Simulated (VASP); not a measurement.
## Geometry relaxation, with input and output: Cu (part 3 of 3)

Cu (Fm-3m, 1 atom in the cell); Kohn-Sham DFT of a periodic cell, PBE, VASP PAW PBE potentials, recommended, no spin polarisation (VASP 6.6.1); cutoff 250 eV, 20×20×20 k-mesh, Gaussian smearing of 0.1 eV. The structure derives from an entry of the Crystallography Open Database.

Geometry of the input (Å; fractional positions):
```
0.0000  1.8075  1.8075
1.8075  0.0000  1.8075
1.8075  1.8075  0.0000
Cu 0.0000  0.0000  0.0000
```

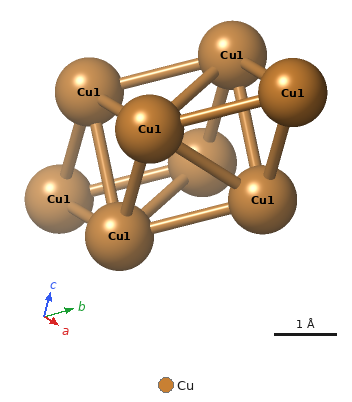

**Figure 1.** The geometry at step 7, counting from 0 (ball-and-stick view of the cell of the calculation, seen slightly off an axis; atoms are numbered from 1 in the order of the input).

**Parts of OUTCAR, continued**
```
 POSITION                                       TOTAL-FORCE (eV/Angst)
 -----------------------------------------------------------------------------------
      0.00000      0.00000      0.00000         0.000000     -0.000000     -0.000000
 -----------------------------------------------------------------------------------
    total drift:                               -0.000000     -0.000000     -0.000000

  FREE ENERGIE OF THE ION-ELECTRON SYSTEM (eV)
  ---------------------------------------------------
  free  energy   TOTEN  =        -3.7452023178 eV

  energy  without entropy=       -3.7439820477  energy(sigma->0) =       -3.74459218

  enthalpy is  TOTEN    =        -3.2633240410 eV   P V=        0.4818782768

[... ionic steps 4 to 11 ...]

--------------------------------------- Ionic step       12  -------------------------------------------

 number of electron      11.0000077 magnetization

------------------------ aborting loop because EDIFF is reached ----------------------------------------

  FORCE on cell =-STRESS in cart. coord.  units (eV):
  Direction    XX          YY          ZZ          XY          YZ          ZX
  --------------------------------------------------------------------------------------
  -------------------------------------------------------------------------------------
  Total        0.4481430      0.4481430      0.4481430      0.0000000      0.0000000     -0.0000000
  in kB       68.3495759     68.3495759     68.3495759      0.0000000      0.0000000     -0.0000000
  external PRESSURE =      -4.6504241 kB  Pullay stress =      73.0000000 kB

 VOLUME and BASIS-vectors are now :
 -----------------------------------------------------------------------------
  energy-cutoff  :      250.00
  volume of cell :       10.50
      direct lattice vectors                 reciprocal lattice vectors
    -0.000000000  1.738282910  1.738282910    -0.287640175  0.287640175  0.287640175
     1.738282910 -0.000000000  1.738282910     0.287640175 -0.287640175  0.287640175
     1.738282910  1.738282910  0.000000000     0.287640175  0.287640175 -0.287640175

 POSITION                                       TOTAL-FORCE (eV/Angst)
 -----------------------------------------------------------------------------------
      3.47657      1.73828      1.73828         0.000000      0.000000      0.000000
 -----------------------------------------------------------------------------------
    total drift:                                0.000000      0.000000      0.000000

  FREE ENERGIE OF THE ION-ELECTRON SYSTEM (eV)
  ---------------------------------------------------
  free  energy   TOTEN  =        -3.7427712876 eV

  energy  without entropy=       -3.7415552433  energy(sigma->0) =       -3.74216327

  enthalpy is  TOTEN    =        -3.2641371672 eV   P V=        0.4786341204

--------------------------------------- Ionic step       13  -------------------------------------------

 number of electron      11.0000077 magnetization

------------------------ aborting loop because EDIFF is reached ----------------------------------------

  FORCE on cell =-STRESS in cart. coord.  units (eV):
  Direction    XX          YY          ZZ          XY          YZ          ZX
  --------------------------------------------------------------------------------------
  -------------------------------------------------------------------------------------
  Total        0.4723463      0.4723463      0.4723463      0.0000000     -0.0000000      0.0000000
  in kB       72.0915746     72.0915746     72.0915746      0.0000000     -0.0000000      0.0000000
  external PRESSURE =      -0.9084254 kB  Pullay stress =      73.0000000 kB

 VOLUME and BASIS-vectors are now :
 -----------------------------------------------------------------------------
  energy-cutoff  :      250.00
  volume of cell :       10.50
      direct lattice vectors                 reciprocal lattice vectors
    -0.000000000  1.737876262  1.737876262    -0.287707480  0.287707480  0.287707480
     1.737876262 -0.000000000  1.737876262     0.287707480 -0.287707480  0.287707480
     1.737876262  1.737876262  0.000000000     0.287707480  0.287707480 -0.287707480

 POSITION                                       TOTAL-FORCE (eV/Angst)
 -----------------------------------------------------------------------------------
     -0.00000      0.00000      0.00000        -0.000000      0.000000     -0.000000
 -----------------------------------------------------------------------------------
    total drift:                               -0.000000     -0.000000     -0.000000

  FREE ENERGIE OF THE ION-ELECTRON SYSTEM (eV)
  ---------------------------------------------------
  free  energy   TOTEN  =        -3.7424515346 eV

  energy  without entropy=       -3.7412360686  energy(sigma->0) =       -3.74184380

  enthalpy is  TOTEN    =        -3.2641532461 eV   P V=        0.4782982885

--------------------------------------- Ionic step       14  -------------------------------------------

 number of electron      11.0000077 magnetization

 Free energy of the ion-electron system (eV)
  ---------------------------------------------------
  ext. energy  EPLUGINS =         0.00000000
  ---------------------------------------------------
  free energy    TOTEN  =        -3.74240403 eV

  energy without entropy =       -3.74118863  energy(sigma->0) =       -3.74179633

 E-fermi :   9.1201     XC(G=0): -13.4166

 val. band max:        9.0915742651   @ k =  -0.4500   0.1000   0.0000
 cond. band min:       9.1408329109   @ k =   0.5000   0.2500   0.1000
 fundamental gap:      0.0492586458
 Fermi energy:         9.1201077929

 k-point     1 :       0.0000    0.0000    0.0000
  band No.  band energies     occupation
      1      -1.1430      2.00000
      2       5.7069      2.00000
      3       5.7069      2.00000
      4       5.7069      2.00000
      5       6.6848      2.00000
      6       6.6848      2.00000
      7      32.6981      0.00000
      8      36.2626      0.00000
      9      36.2627      0.00000

 k-point     2 :       0.0500    0.0000    0.0000
  band No.  band energies     occupation
      1      -1.0436      2.00000
      2       5.6841      2.00000
      3       5.7277      2.00000
      4       5.7277      2.00000
      5       6.6765      2.00000
      6       6.6765      2.00000
      7      32.3090      0.00000
      8      34.8565      0.00000
      9      35.9572      0.00000

 k-point     3 :       0.1000    0.0000    0.0000
  band No.  band energies     occupation
      1      -0.7486      2.00000
      2       5.6213      2.00000
      3       5.7836      2.00000
      4       5.7836      2.00000
      5       6.6580      2.00000
      6       6.6580      2.00000
      7      30.5347      0.00000
      8      33.8159      0.00000
      9      35.3593      0.00000

 k-point     4 :       0.1500    0.0000    0.0000
  band No.  band energies     occupation
      1      -0.2678      2.00000
      2       5.5275      2.00000
      3       5.8559      2.00000
      4       5.8559      2.00000
      5       6.6570      2.00000
      6       6.6570      2.00000
      7      27.9313      0.00000
      8      33.4590      0.00000
      9      34.7609      0.00000

 k-point     5 :       0.2000    0.0000    0.0000
  band No.  band energies     occupation
      1       0.3784      2.00000
      2       5.4484      2.00000
      3       5.9005      2.00000
      4       5.9005      2.00000
      5       6.6916      2.00000
      6       6.6916      2.00000
      7      25.2380      0.00000
      8      33.1265      0.00000
      9      34.2432      0.00000

 [... the levels of 18 k-points are left out ...]

 k-point    24 :      -0.3500    0.0500    0.0000
  band No.  band energies     occupation
      1       2.9042      2.00000
      2       5.7387      2.00000
      3       5.7955      2.00000
      4       5.9008      2.00000
      5       7.0709      2.00000
      6       7.3919      2.00000
      7      17.1553      0.00000
      8      30.2743      0.00000
      9      32.7104      0.00000

 [... further k-points ...]

------------------------ aborting loop because EDIFF is reached ----------------------------------------

  FORCE on cell =-STRESS in cart. coord.  units (eV):
  Direction    XX          YY          ZZ          XY          YZ          ZX
  --------------------------------------------------------------------------------------
  -------------------------------------------------------------------------------------
  Total        0.4788081      0.4788081      0.4788081     -0.0000000      0.0000000      0.0000000
  in kB       73.0852551     73.0852551     73.0852551     -0.0000000      0.0000000      0.0000000
  external PRESSURE =       0.0852551 kB  Pullay stress =      73.0000000 kB

 VOLUME and BASIS-vectors are now :
 -----------------------------------------------------------------------------
  energy-cutoff  :      250.00
  volume of cell :       10.50
      direct lattice vectors                 reciprocal lattice vectors
    -0.000000000  1.737817221  1.737817221    -0.287717255  0.287717255  0.287717255
     1.737817221 -0.000000000  1.737817221     0.287717255 -0.287717255  0.287717255
     1.737817221  1.737817221  0.000000000     0.287717255  0.287717255 -0.287717255

 POSITION                                       TOTAL-FORCE (eV/Angst)
 -----------------------------------------------------------------------------------
      0.00000      0.00000      0.00000         0.000000     -0.000000     -0.000000
 -----------------------------------------------------------------------------------
    total drift:                               -0.000000     -0.000000     -0.000000

  FREE ENERGIE OF THE ION-ELECTRON SYSTEM (eV)
  ---------------------------------------------------
  free  energy   TOTEN  =        -3.7424040319 eV

  energy  without entropy=       -3.7411886338  energy(sigma->0) =       -3.74179633

  enthalpy is  TOTEN    =        -3.2641544898 eV   P V=        0.4782495420

 reached required accuracy - stopping structural energy minimisation
```

**CONTCAR**
```
Cu
   1.00000000000000
    -0.0000000000000000    1.7378172206172622    1.7378172206172622
     1.7378172206172622   -0.0000000000000000    1.7378172206172622
     1.7378172206172622    1.7378172206172622    0.0000000000000000
  Cu
     1
Direct
     0.0000000000000000    0.0000000000000000    0.0000000000000000

  0.00000000E+00  0.00000000E+00  0.00000000E+00
```

**Trajectory as extended XYZ (Å, eV, eV/Å), 14 frames, from step=0 to step=13**
```
1
Lattice="0.0000 1.8075 1.8075 1.8075 0.0000 1.8075 1.8075 1.8075 0.0000" Properties=species:S:1:pos:R:3:forces:R:3 step=0 energy=-3.60938
Cu    0.0000    0.0000    0.0000    0.0000   0.0000   0.0000
1
Lattice="-0.0000 1.5123 1.5123 1.5123 0.0000 1.5123 1.5123 1.5123 0.0000" Properties=species:S:1:pos:R:3:forces:R:3 step=1 energy=-1.19307
Cu    1.5123    0.0000    1.5123    0.0000   0.0000   0.0000
1
Lattice="-0.0000 1.7422 1.7422 1.7422 0.0000 1.7422 1.7422 1.7422 0.0000" Properties=species:S:1:pos:R:3:forces:R:3 step=2 energy=-3.74520
Cu    0.0000    0.0000    0.0000    0.0000   0.0000   0.0000
1
Lattice="-0.0000 1.7384 1.7384 1.7384 0.0000 1.7384 1.7384 1.7384 0.0000" Properties=species:S:1:pos:R:3:forces:R:3 step=3 energy=-3.74290
Cu    1.7384    0.0000    1.7384    0.0000   0.0000   0.0000
1
Lattice="-0.0000 1.7371 1.7371 1.7371 0.0000 1.7371 1.7371 1.7371 0.0000" Properties=species:S:1:pos:R:3:forces:R:3 step=4 energy=-3.74178
Cu    0.0000    0.0000    0.0000    0.0000   0.0000   0.0000
1
Lattice="-0.0000 1.7391 1.7391 1.7391 -0.0000 1.7391 1.7391 1.7391 0.0000" Properties=species:S:1:pos:R:3:forces:R:3 step=5 energy=-3.74337
Cu    1.7391    0.0000    1.7391    0.0000   0.0000   0.0000
1
Lattice="-0.0000 1.7376 1.7376 1.7376 0.0000 1.7376 1.7376 1.7376 0.0000" Properties=species:S:1:pos:R:3:forces:R:3 step=6 energy=-3.74224
Cu    0.0000    0.0000    0.0000    0.0000   0.0000   0.0000
1
Lattice="-0.0000 1.7377 1.7377 1.7377 0.0000 1.7377 1.7377 1.7377 0.0000" Properties=species:S:1:pos:R:3:forces:R:3 step=7 energy=-3.74230
Cu    1.7377    0.0000    1.7377    0.0000   0.0000   0.0000
1
Lattice="-0.0000 1.7376 1.7376 1.7376 0.0000 1.7376 1.7376 1.7376 0.0000" Properties=species:S:1:pos:R:3:forces:R:3 step=8 energy=-3.74225
Cu    0.0000    0.0000    0.0000    0.0000   0.0000   0.0000
1
Lattice="-0.0000 1.7377 1.7377 1.7377 0.0000 1.7377 1.7377 1.7377 0.0000" Properties=species:S:1:pos:R:3:forces:R:3 step=9 energy=-3.74228
Cu    1.7377    0.0000    1.7377    0.0000   0.0000   0.0000
1
Lattice="-0.0000 1.7376 1.7376 1.7376 0.0000 1.7376 1.7376 1.7376 0.0000" Properties=species:S:1:pos:R:3:forces:R:3 step=10 energy=-3.74226
Cu    0.0000    0.0000    0.0000    0.0000   0.0000   0.0000
1
Lattice="-0.0000 1.7383 1.7383 1.7383 -0.0000 1.7383 1.7383 1.7383 0.0000" Properties=species:S:1:pos:R:3:forces:R:3 step=11 energy=-3.74277
Cu    3.4766    1.7383    1.7383    0.0000   0.0000   0.0000
1
Lattice="-0.0000 1.7379 1.7379 1.7379 -0.0000 1.7379 1.7379 1.7379 0.0000" Properties=species:S:1:pos:R:3:forces:R:3 step=12 energy=-3.74245
Cu    0.0000    0.0000    0.0000    0.0000   0.0000   0.0000
1
Lattice="-0.0000 1.7378 1.7378 1.7378 -0.0000 1.7378 1.7378 1.7378 0.0000" Properties=species:S:1:pos:R:3:forces:R:3 step=13 energy=-3.74240
Cu    0.0000    0.0000    0.0000    0.0000   0.0000   0.0000
```

**Summary**

| quantity | value |
| --- | --- |
| outcome | converged |
| space group (tolerance 0.01 Å) | Fm-3m (225) |
| electrons treated | 11 |
| free energy | −3.7424 eV |
| Fermi energy | 9.120 eV |
| gap on the k-point mesh | none (metallic) |
| pressure | 7.31 GPa |
| final volume | 10.50 Å³ |
| largest force (length of the vector) at the end | under 0.001 eV/Å |
| final cell | a = 2.458 Å, b = 2.458 Å, c = 2.458 Å, α = 60.00°, β = 60.00°, γ = 60.00° |
| hardware | 1 thread of Intel Xeon (Granite Rapids), 64 GiB of memory available, shared host |
| wall time | 31 s |
| peak memory | 0.12 GiB |

**Remarks**

The cell was relaxed to the target pressure of the input; what is minimised is then the enthalpy E + pV. The volume changed by more than 5 % on the plane waves of the start, so the result carries a basis error; a second relaxation from the end is advised.

Refining the calculation:

A setting needs another look in the VASP run above. ENCUT = 250 eV lies below the default cutoff (ENMAX) of the Cu potential. An incomplete basis shows most in the stress, where it acts as a false pressure (Pulay stress), and so also in a relaxed cell. The usual choice for stresses is about 1.3 times the largest ENMAX.

The run was repeated with this line in the INCAR, all else as before:

```
ENCUT = 390
```

|  | first run | second run |
| --- | --- | --- |
| relaxed volume per atom (Å³) | 10.50 | 11.41 |
| relaxed length of the first cell vector (Å) | 2.458 | 2.527 |

With the change the relaxed volume per atom grows by 0.91 Å³ (8.7 %). As far as this setting goes, the second run's values are the better ones. The other settings and the input cell are as before, and weren't tested.

Both runs used VASP 6.6.1, the later one in a build with local bug fixes that don't change this comparison. The second took 47 s on one core of an Intel Xeon 6975P-C, on a shared host.

The run was started with:

```sh
cat potpaw_PBE.64/Cu/POTCAR > POTCAR
mpirun -np 1 vasp_std > vasp.out
```
